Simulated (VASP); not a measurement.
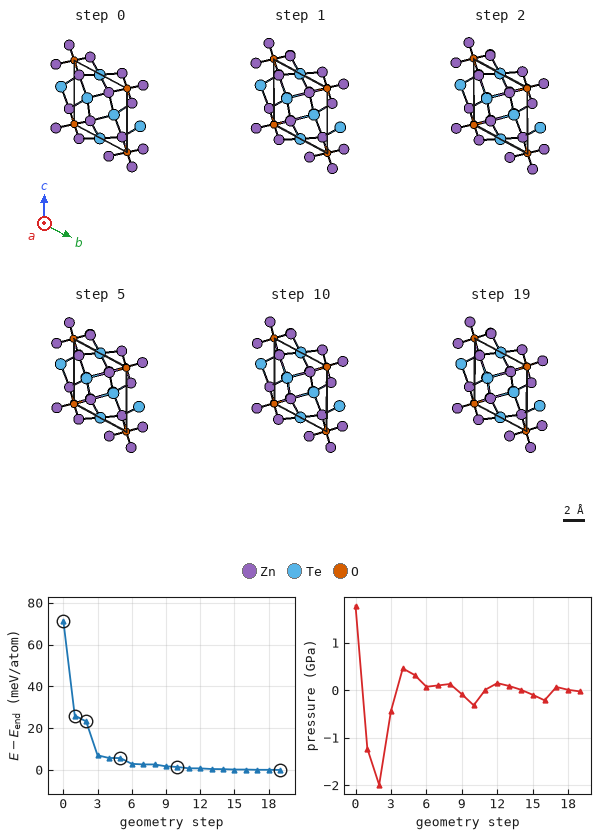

Frames of a relaxation of a crystal of Zn4Te3O (a generated structure, set up in P1), marked on the history of the run. The picture is a ball-and-stick view of the cell of the calculation, reduced to other axes, seen along the a axis. Lengths and directions refer to the drawn axes.

The run lets cell and atoms move.

Method: Kohn-Sham DFT of a periodic cell, PBE, VASP PAW PBE potentials, recommended in VASP 6.6.1.

The input:
```
ALGO     = Fast           # electronic algorithm
EDIFF    = 1E-5           # SCF threshold, eV
EDIFFG   = -0.03          # ionic threshold
ENCUT    = 520            # plane-wave cutoff, eV
GGA      = PE             # functional
IBRION   = 2              # ionic algorithm
ISIF     = 3              # what is computed and relaxed
ISMEAR   = 0              # smearing method
ISYM     = 0            
KPAR     = 8            
LASPH    = True           # aspherical terms in the spheres
LCHARG   = False          # write CHGCAR
LREAL    = Auto         
LWAVE    = False          # write WAVECAR
NELM     = 80             # most SCF steps
NSW      = 110            # ionic steps
PREC     = Normal         # precision mode
SIGMA    = 0.15           # smearing width, eV
```

Launched with:
```bash
cat potpaw_PBE.64/Zn/POTCAR potpaw_PBE.64/Te/POTCAR potpaw_PBE.64/O/POTCAR > POTCAR
mpirun -np 8 vasp_std > vasp.out
```

Question: Describe the path.

Answer: The energy falls by 71.5 meV per atom in 19 geometry steps. Largest force component: 1.2 eV/Å at the start, 0.018 eV/Å at the end. Pressure: 1.78 GPa at the start and −0.02 GPa at the end. The atom that moves furthest relative to the cell is a Zn atom (0.19 Å roughly along [−2 −1 −3]). By element the largest moves are Zn 0.19 Å, Te 0.16 Å, O 0.04 Å. The volume changes by +0.8 %, with a 5.805 → 5.827 Å (+0.4 %), b 5.919 → 5.824 Å (−1.6 %), c 6.875 → 7.002 Å (+1.8 %), α 114.8° → 114.6°, β 113.8° → 114.5°, γ 91.5° → 90.0°. Some distances before and after: Te–Zn 2.886 → 2.653 Å, Te–Zn 2.930 → 2.753 Å, Te–Zn 2.494 → 2.650 Å, Te–Zn 2.596 → 2.744 Å. Bond angles that change, for instance: Te–Zn–O 107.8° → 118.9°, Zn–O–Zn 102.4° → 110.3°, Te–Zn–O 125.0° → 117.1°. The space group stays P1 (No. 1). From step 0 to 1: a Te atom moves most (0.07 Å), volume +3.9 %, energy −45.4 meV per atom. From step 1 to 2: a Te atom moves most (0.02 Å), volume +1.4 %, energy −2.8 meV per atom. From step 2 to 5: a Te atom moves most (0.05 Å), volume −4.9 %, energy −17.5 meV per atom. From step 5 to 10: a Te atom moves most (0.04 Å), volume +1.5 %, energy −4.3 meV per atom. From step 10 to 19: a Zn atom moves most (0.05 Å), volume −0.8 %, energy −1.4 meV per atom.

Time and hardware: the PBE cell relaxation behind this (8 atoms in its input) needed 21 min (wall time) on 8 MPI ranks of Intel Xeon Platinum 8488C (Sapphire Rapids). The host was shared with other jobs, which can slow a run.

Refining the calculation:

The output of the VASP run above holds a warning:

```
You have a (more or less) 'small supercell' and for smaller cells
it is recommended to use the reciprocal-space projection scheme!
The real-space optimization is not efficient for small cells and it
is also less accurate ...
Therefore, set LREAL=.FALSE. in the INCAR file.
```

LREAL = Auto evaluates the projectors on a real-space grid. That approximation is meant to save time in large cells, and LREAL = .FALSE. avoids its error.

So the calculation was run again with this line in the INCAR, and nothing else changed:

```
LREAL = .FALSE.
```

The warning no longer appears.

|  | first run | second run |
| --- | --- | --- |
| relaxed length of the third cell vector (Å) | 7.002 | 6.995 |

Here the values hardly move, which could only be known by checking. The table's cell vectors are those of the input file, which needn't be the axes named or drawn above.

Both runs used VASP 6.6.1, the later one in a build with local bug fixes. The second took 83 min on one core of an Intel Xeon 6975P-C, on a shared host.
